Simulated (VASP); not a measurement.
# Run report: BaZrO3, geometry relaxation (part 5 of 5)

BaZrO3 (slab, 10 atoms in the cell); Kohn-Sham DFT of a periodic cell, PBE, VASP PAW PBE potentials, recommended, no spin polarisation (VASP 6.6.1); cutoff 520 eV, 6×6×1 k-mesh, Gaussian smearing of 0.03 eV. 

Geometry of the input (Å; fractional positions):
```
4.2350  0.0000  0.0000
0.0000  4.2350  0.0000
0.0000  0.0000  11.3524
Ba 0.0000  0.0000  0.2202
Ba 0.0000  0.0000  0.5933
O  0.5000  0.5000  0.2202
O  0.0000  0.5000  0.4067
O  0.5000  0.0000  0.4067
O  0.5000  0.5000  0.5933
O  0.0000  0.5000  0.7798
O  0.5000  0.0000  0.7798
Zr 0.5000  0.5000  0.4067
Zr 0.5000  0.5000  0.7798
```

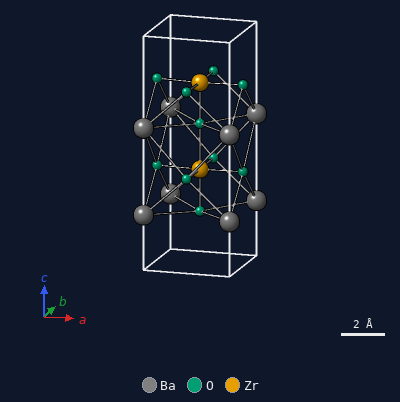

**Figure 1.** The geometry at step 17, counting from 0 (ball-and-stick view of the cell of the calculation, seen slightly off an axis).

Trajectory as extended XYZ, continued
```
10
Lattice="4.2350 0.0000 0.0000 0.0000 4.2350 0.0000 0.0000 0.0000 11.3524" Properties=species:S:1:pos:R:3:forces:R:3 step=16 energy=-81.34539
Ba    0.0000    0.0000    2.6757    0.0000   0.0000  -0.0022
Ba    0.0000    0.0000    6.8877    0.0000   0.0000  -0.0011
O     2.1175    2.1175    2.5104    0.0000   0.0000  -0.0102
O     0.0000    2.1175    4.5839    0.0000   0.0000  -0.0113
O     2.1175    0.0000    4.5839    0.0000   0.0000  -0.0113
O     2.1175    2.1175    6.7574    0.0000   0.0000   0.0335
O     0.0000    2.1175    8.7957    0.0000   0.0000   0.0110
O     2.1175    0.0000    8.7957    0.0000   0.0000   0.0110
Zr    2.1175    2.1175    4.5432    0.0000   0.0000   0.0322
Zr    2.1175    2.1175    8.7460    0.0000   0.0000  -0.0516
10
Lattice="4.2350 0.0000 0.0000 0.0000 4.2350 0.0000 0.0000 0.0000 11.3524" Properties=species:S:1:pos:R:3:forces:R:3 step=17 energy=-81.34546
Ba    0.0000    0.0000    2.6752    0.0000   0.0000  -0.0035
Ba    0.0000    0.0000    6.8883    0.0000   0.0000   0.0007
O     2.1175    2.1175    2.5105    0.0000   0.0000  -0.0008
O     0.0000    2.1175    4.5827    0.0000   0.0000   0.0015
O     2.1175    0.0000    4.5827    0.0000   0.0000   0.0015
O     2.1175    2.1175    6.7581    0.0000   0.0000   0.0042
O     0.0000    2.1175    8.7967    0.0000   0.0000   0.0000
O     2.1175    0.0000    8.7967    0.0000   0.0000   0.0000
Zr    2.1175    2.1175    4.5440    0.0000   0.0000  -0.0018
Zr    2.1175    2.1175    8.7449    0.0000   0.0000  -0.0019
```

Results in brief

- outcome: converged
- electrons treated: 80
- free energy: −81.3455 eV
- Fermi energy: 2.225 eV
- gap on the k-point mesh: 2.51 eV
- final volume: 203.60 Å³
- largest force (length of the vector) at the end: 0.004 eV/Å
- hardware: 4 threads of Intel Xeon (Sapphire Rapids), 64 GiB of memory available, shared host
- wall time: 5 min (CPU time 20 min)
- peak memory: 0.34 GiB

A second look at the settings:

There is a warning in the output of the VASP run above:

```
The minimum charge density times volume of the cell along the axis
of the dipole correction is larger 1E-1, which could mean that your
workfunction is not accurate as there is no field free region in
your cell. Please consider either increasing the size of your cell
along the dipole correction (vacuum dimension) or perhaps
increasing the precision of your calculation.
```

The vacuum is too thin. The density hasn't died away where the dipole correction puts its step in the potential, so the correction isn't reliable.

The run was repeated with 8 Å more vacuum, the slab at the cell's centre, and this line in the INCAR, all else as before:

```
DIPOL = 0.5 0.5 0.5
```

The warning no longer appears.

|  | first run | second run |
| --- | --- | --- |
| dipole moment along the normal (e·Å) | 0.195 | 0.174 |
| gap on the k mesh (eV) | 2.51 | 2.24 |
| energy per atom, σ → 0 (eV) | -8.1345 | -8.1336 |

With the change the gap falls by 0.27 eV and the dipole moment falls by 0.021 e·Å. As far as this setting goes, the second run's values are the better ones. The other settings are as before, and weren't tested.

Both runs used VASP 6.6.1, the later one in a build with local bug fixes that don't change this comparison. The second took 34 min on one core of an Intel Xeon 6975P-C, on a shared host.

The run was started with:

```sh
cat potpaw_PBE.64/Ba_sv/POTCAR potpaw_PBE.64/O/POTCAR potpaw_PBE.64/Zr_sv/POTCAR > POTCAR
mpirun -np 4 vasp_std > vasp.out
```
